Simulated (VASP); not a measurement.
**Geometry relaxation, with input and output: BAs (part 2 of 2)**

Continued. System: BAs (F-43m, 2 atoms in the cell). Method: Kohn-Sham DFT of a periodic cell, PBE, VASP PAW PBE potentials, recommended, no spin polarisation (VASP 6.6.1); cutoff 250 eV, 12×12×12 k-mesh, Gaussian smearing of 0.02 eV. The structure derives from an entry of the Crystallography Open Database.

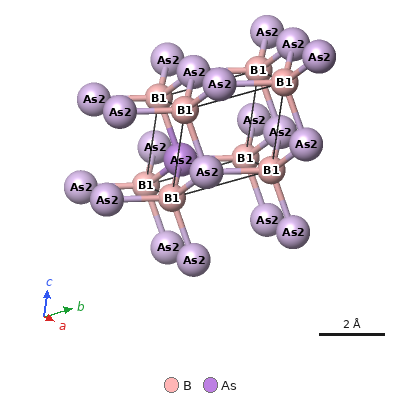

*The geometry at step 1, counting from 0 (ball-and-stick view of the cell of the calculation, seen slightly off an axis; neighbours outside the cell are drawn fainter; atoms are numbered from 1 in the order of the input).*

## Parts of OUTCAR, continued
```
 Free energy of the ion-electron system (eV)
  ---------------------------------------------------
  ext. energy  EPLUGINS =         0.00000000
  ---------------------------------------------------
  free energy    TOTEN  =       -11.35120460 eV

  energy without entropy =      -11.35120460  energy(sigma->0) =      -11.35120460

------------------------ aborting loop because EDIFF is reached ----------------------------------------

  FORCE on cell =-STRESS in cart. coord.  units (eV):
  Direction    XX          YY          ZZ          XY          YZ          ZX
  --------------------------------------------------------------------------------------
  -------------------------------------------------------------------------------------
  Total        0.1994710      0.1994710      0.1994710      0.0000000      0.0000000     -0.0000000
  in kB       11.7269394     11.7269394     11.7269394      0.0000000      0.0000000     -0.0000000
  external PRESSURE =      11.7269394 kB  Pullay stress =       0.0000000 kB

 VOLUME and BASIS-vectors are now :
 -----------------------------------------------------------------------------
  energy-cutoff  :      250.00
  volume of cell :       27.25
      direct lattice vectors                 reciprocal lattice vectors
     0.000000000  2.388500000  2.388500000    -0.209336404  0.209336404  0.209336404
     2.388500000  0.000000000  2.388500000     0.209336404 -0.209336404  0.209336404
     2.388500000  2.388500000  0.000000000     0.209336404  0.209336404 -0.209336404

 POSITION                                       TOTAL-FORCE (eV/Angst)
 -----------------------------------------------------------------------------------
      0.00000      0.00000      0.00000        -0.000000     -0.000000     -0.000000
      1.19425      1.19425      1.19425         0.000000      0.000000      0.000000
 -----------------------------------------------------------------------------------
    total drift:                                0.000001      0.000001      0.000001

  FREE ENERGIE OF THE ION-ELECTRON SYSTEM (eV)
  ---------------------------------------------------
  free  energy   TOTEN  =       -11.3512046006 eV

  energy  without entropy=      -11.3512046006  energy(sigma->0) =      -11.35120460

--------------------------------------- Ionic step        2  -------------------------------------------

 number of electron       8.0000006 magnetization

------------------------ aborting loop because EDIFF is reached ----------------------------------------

  FORCE on cell =-STRESS in cart. coord.  units (eV):
  Direction    XX          YY          ZZ          XY          YZ          ZX
  --------------------------------------------------------------------------------------
  -------------------------------------------------------------------------------------
  Total       -0.1602177     -0.1602177     -0.1602177     -0.0000000      0.0000000      0.0000000
  in kB       -9.2845628     -9.2845628     -9.2845628     -0.0000000      0.0000000      0.0000000
  external PRESSURE =      -9.2845628 kB  Pullay stress =       0.0000000 kB

 VOLUME and BASIS-vectors are now :
 -----------------------------------------------------------------------------
  energy-cutoff  :      250.00
  volume of cell :       27.65
      direct lattice vectors                 reciprocal lattice vectors
    -0.000000000  2.399992282  2.399992282    -0.208334003  0.208334003  0.208334003
     2.399992282  0.000000000  2.399992282     0.208334003 -0.208334003  0.208334003
     2.399992282  2.399992282 -0.000000000     0.208334003  0.208334003 -0.208334003

 POSITION                                       TOTAL-FORCE (eV/Angst)
 -----------------------------------------------------------------------------------
      4.79998      4.79998      4.79998        -0.000000     -0.000000     -0.000000
      1.20000      1.20000      1.20000         0.000000      0.000000      0.000000
 -----------------------------------------------------------------------------------
    total drift:                                0.000001      0.000001      0.000001

  FREE ENERGIE OF THE ION-ELECTRON SYSTEM (eV)
  ---------------------------------------------------
  free  energy   TOTEN  =       -11.3514594102 eV

  energy  without entropy=      -11.3514594102  energy(sigma->0) =      -11.35145941

--------------------------------------- Ionic step        3  -------------------------------------------

 number of electron       8.0000005 magnetization

 Free energy of the ion-electron system (eV)
  ---------------------------------------------------
  ext. energy  EPLUGINS =         0.00000000
  ---------------------------------------------------
  free energy    TOTEN  =       -11.35198517 eV

  energy without entropy =      -11.35198517  energy(sigma->0) =      -11.35198517

 E-fermi :   6.1978     XC(G=0): -10.5503

 val. band max:        6.0503389272   @ k =   0.0000   0.0000   0.0000
 cond. band min:       7.2354801578   @ k =   0.4167   0.4167   0.0000
 fundamental gap:      1.1851412306
 Fermi energy:         6.1978290200

 k-point     1 :       0.0000    0.0000    0.0000
  band No.  band energies     occupation
      1      -9.2921      2.00000
      2       6.0503      2.00000
      3       6.0503      2.00000
      4       6.0503      2.00000
      5       9.3162      0.00000
      6       9.3162      0.00000
      7       9.3162      0.00000
      8      10.6072      0.00000

 k-point     2 :       0.0833    0.0000    0.0000
  band No.  band energies     occupation
      1      -9.1787      2.00000
      2       5.0118      2.00000
      3       5.8338      2.00000
      4       5.8338      2.00000
      5       9.4492      0.00000
      6       9.6018      0.00000
      7       9.6018      0.00000
      8      11.2524      0.00000

 k-point     3 :       0.1667    0.0000    0.0000
  band No.  band energies     occupation
      1      -8.8423      2.00000
      2       3.1058      2.00000
      3       5.3777      2.00000
      4       5.3777      2.00000
      5       9.3102      0.00000
      6      10.1999      0.00000
      7      10.1999      0.00000
      8      12.6233      0.00000

 k-point     4 :       0.2500    0.0000    0.0000
  band No.  band energies     occupation
      1      -8.2975      2.00000
      2       1.1301      2.00000
      3       4.9144      2.00000
      4       4.9144      2.00000
      5       9.0639      0.00000
      6      10.6882      0.00000
      7      10.6882      0.00000
      8      13.9019      0.00000

 k-point     5 :       0.3333    0.0000    0.0000
  band No.  band energies     occupation
      1      -7.5860      2.00000
      2      -0.6638      2.00000
      3       4.5461      2.00000
      4       4.5461      2.00000
      5       8.8531      0.00000
      6      10.8635      0.00000
      7      10.8635      0.00000
      8      14.7074      0.00000

 [... the levels of 18 k-points are left out ...]

 k-point    24 :      -0.4167    0.1667    0.0000
  band No.  band energies     occupation
      1      -6.1503      2.00000
      2      -2.3091      2.00000
      3       2.1161      2.00000
      4       3.7284      2.00000
      5       9.2641      0.00000
      6      11.5537      0.00000
      7      12.0743      0.00000
      8      15.2418      0.00000

 [... further k-points ...]

------------------------ aborting loop because EDIFF is reached ----------------------------------------

  FORCE on cell =-STRESS in cart. coord.  units (eV):
  Direction    XX          YY          ZZ          XY          YZ          ZX
  --------------------------------------------------------------------------------------
  -------------------------------------------------------------------------------------
  Total        0.0022529      0.0022529      0.0022529      0.0000000      0.0000000     -0.0000000
  in kB        0.1314096      0.1314096      0.1314096      0.0000000      0.0000000     -0.0000000
  external PRESSURE =       0.1314096 kB  Pullay stress =       0.0000000 kB

 VOLUME and BASIS-vectors are now :
 -----------------------------------------------------------------------------
  energy-cutoff  :      250.00
  volume of cell :       27.47
      direct lattice vectors                 reciprocal lattice vectors
    -0.000000000  2.394779440  2.394779440    -0.208787495  0.208787495  0.208787495
     2.394779440  0.000000000  2.394779440     0.208787495 -0.208787495  0.208787495
     2.394779440  2.394779440 -0.000000000     0.208787495  0.208787495 -0.208787495

 POSITION                                       TOTAL-FORCE (eV/Angst)
 -----------------------------------------------------------------------------------
      0.00000      0.00000      0.00000        -0.000000     -0.000000     -0.000000
      1.19739      1.19739      1.19739         0.000000      0.000000      0.000000
 -----------------------------------------------------------------------------------
    total drift:                                0.000001      0.000001      0.000001

  FREE ENERGIE OF THE ION-ELECTRON SYSTEM (eV)
  ---------------------------------------------------
  free  energy   TOTEN  =       -11.3519851741 eV

  energy  without entropy=      -11.3519851741  energy(sigma->0) =      -11.35198517

 reached required accuracy - stopping structural energy minimisation
```

## CONTCAR
```
BAs
   1.00000000000000
    -0.0000000000000000    2.3947794404529010    2.3947794404529010
     2.3947794404529010    0.0000000000000000    2.3947794404529010
     2.3947794404529010    2.3947794404529010   -0.0000000000000000
  B               As
     1     1
Direct
     0.0000000000000000    0.0000000000000000    0.0000000000000000
     0.2500000000000000    0.2500000000000000    0.2500000000000000

  0.00000000E+00  0.00000000E+00  0.00000000E+00
  0.00000000E+00  0.00000000E+00  0.00000000E+00
```

## Trajectory as extended XYZ (Å, eV, eV/Å), 3 frames, from step=0 to step=2
```
2
Lattice="0.0000 2.3885 2.3885 2.3885 0.0000 2.3885 2.3885 2.3885 0.0000" Properties=species:S:1:pos:R:3:forces:R:3 step=0 energy=-11.35120
B     0.0000    0.0000    0.0000    0.0000   0.0000   0.0000
As    1.1943    1.1943    1.1943    0.0000   0.0000   0.0000
2
Lattice="-0.0000 2.4000 2.4000 2.4000 0.0000 2.4000 2.4000 2.4000 -0.0000" Properties=species:S:1:pos:R:3:forces:R:3 step=1 energy=-11.35146
B     4.8000    4.8000    4.8000    0.0000   0.0000   0.0000
As    1.2000    1.2000    1.2000    0.0000   0.0000   0.0000
2
Lattice="-0.0000 2.3948 2.3948 2.3948 0.0000 2.3948 2.3948 2.3948 -0.0000" Properties=species:S:1:pos:R:3:forces:R:3 step=2 energy=-11.35199
B     0.0000    0.0000    0.0000    0.0000   0.0000   0.0000
As    1.1974    1.1974    1.1974    0.0000   0.0000   0.0000
```

The run was set up as follows.

## INCAR
```
SYSTEM = BAs
  PREC = Accurate
  ENCUT = 250
  EDIFF = 1E-7
  ISMEAR = 0
  SIGMA = 0.02
  LREAL = .FALSE.
  LASPH = .TRUE.
  NELM = 60
  ALGO = Normal
  ISIF = 3
  LWAVE = .FALSE.
  LCHARG = .FALSE.
  GGA = PE
  IBRION = 2
  NSW = 80
  EDIFFG = -0.002
```

## KPOINTS
```
Automatic mesh
0
G
  12 12 12
  0 0 0
```

## POSCAR
```
BAs
1.0
    0.0000000000      2.3885000000      2.3885000000
    2.3885000000      0.0000000000      2.3885000000
    2.3885000000      2.3885000000      0.0000000000
B As
1 1
Direct
    0.0000000000      0.0000000000      0.0000000000
    0.2500000000      0.2500000000      0.2500000000
```

Launch command:
```bash
cat potpaw_PBE.64/B/POTCAR potpaw_PBE.64/As/POTCAR > POTCAR
mpirun -np 1 vasp_std > vasp.out
```

## Key numbers

| quantity | value |
| --- | --- |
| outcome | converged |
| space group (tolerance 0.01 Å) | F-43m (216) |
| electrons treated | 8 |
| free energy | −11.3520 eV |
| Fermi energy | 6.198 eV |
| gap on the k-point mesh | 1.19 eV |
| pressure | 0.01 GPa |
| final volume | 27.47 Å³ |
| largest force (length of the vector) at the end | under 0.001 eV/Å |
| final cell | a = 3.387 Å, b = 3.387 Å, c = 3.387 Å, α = 60.00°, β = 60.00°, γ = 60.00° |
| hardware | 1 thread of Intel Xeon (Sapphire Rapids), 64 GiB of memory available, shared host |
| wall time | 8.7 s |
| peak memory | 0.12 GiB |

Refining the calculation:

There is a fault in the input of the VASP run above. ENCUT = 250 eV lies below the default cutoff (ENMAX) of the B potential. An incomplete basis shows most in the stress, where it acts as a false pressure (Pulay stress), and so also in a relaxed cell. The usual choice for stresses is about 1.3 times the largest ENMAX.

The run was repeated with this line in the INCAR, and nothing else changed:

```
ENCUT = 420
```

|  | first run | second run |
| --- | --- | --- |
| relaxed volume per atom (Å³) | 13.73 | 13.97 |
| relaxed length of the first cell vector (Å) | 3.387 | 3.406 |
| gap on the k mesh (eV) | 1.19 | 1.21 |

With the change the relaxed volume per atom grows by 0.24 Å³ (1.7 %). As far as this setting goes, the second run's values are the better ones. The other settings and the input cell are as before, and weren't tested.

Both runs used VASP 6.6.1, the later one in a build with local bug fixes that don't change this comparison. The second took 12 s on one core of an Intel Xeon 6975P-C, on a shared host.
